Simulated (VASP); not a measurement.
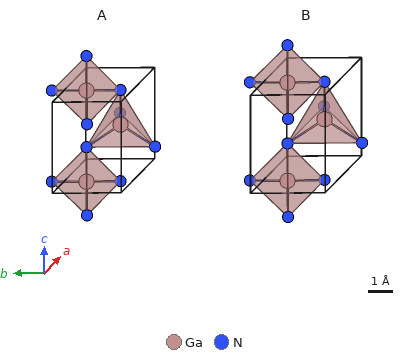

Two geometries of crystalline GaN (set up in P6_3mc), drawn at one scale. One is the start of a relaxation, the other its converged end. Style: polyhedral. Shown: the cell of the calculation, from a free direction.

All numbers below come from Kohn-Sham DFT of a periodic cell, PBEsol, VASP PAW PBE potentials, recommended (VASP 6.6.1). (plane-wave cutoff 200 eV; k-point mesh 9 × 9 × 5; occupations gaussian; smearing width 0.02 eV; no spin polarisation)

Q: Which one is relaxed?

A: Structure A is the relaxed one. The run lets cell and atoms move. The largest moves relative to the cell, 0.007 Å, are those of Ga and N atoms. Largest moves by element: Ga 0.007 Å, N 0.007 Å. Cell: a = b 3.205 → 2.952 Å (−7.9 %), c 5.140 → 4.770 Å (−7.2 %). Volume −21.3 %. Among the contacts that change: Ga–N 1.960 → 1.805 Å. The space group stays P6_3mc (No. 186). Over 11 geometry steps the energy falls by 4.071 eV per cell of the calculation. Largest force component: 0.071 eV/Å at the start, 0.00062 eV/Å at the end. Pressure: −122.71 GPa at the start and 0.01 GPa at the end. At step 1 the optimiser overshot: the energy rose above the start, and later steps came back. The volume changes by over a tenth within one run on a fixed set of plane waves, so the end point should be relaxed again from the new cell. It ran on 1 thread of Intel(R) Xeon(R) Platinum 8259CL CPU @ 2.50GHz (Skylake/Cascade Lake), on a shared host.

Timing: the PBEsol cell relaxation behind this (4 atoms in its input) took 95 s of wall time on one MPI rank of Intel Xeon Platinum 8259CL (Skylake/Cascade Lake). The command was `mpirun -np 1 vasp_std > vasp.out`. The machine was shared with other jobs, which can slow a run.

A closer look at the VASP input:

A setting needs another look in the VASP run above. ENCUT = 200 eV lies below the default cutoff (ENMAX) of the N potential. An incomplete basis shows most in the stress, where it acts as a false pressure (Pulay stress), and so also in a relaxed cell. The usual choice for stresses is about 1.3 times the largest ENMAX.

The run was repeated with this line in the INCAR, all else as before:

```
ENCUT = 520
```

|  | first run | second run |
| --- | --- | --- |
| relaxed volume per atom (Å³) | 9.00 | 11.36 |
| relaxed length of the first cell vector (Å) | 2.952 | 3.181 |
| relaxed length of the third cell vector (Å) | 4.770 | 5.184 |
| gap on the k mesh (eV) | 3.07 | 1.90 |

With the change the relaxed volume per atom grows by 2.36 Å³ (26 %) and the gap falls by 1.17 eV. As far as this setting goes, the second run's values are the better ones. The other settings and the input cell are as before, and weren't tested. The table's cell vectors are those of the input file, which needn't be the axes named or drawn above.

Both runs used VASP 6.6.1, the later one in a build with local bug fixes that don't change this comparison. The second took 61 s on one core of an Intel Xeon 6975P-C, on a shared host.
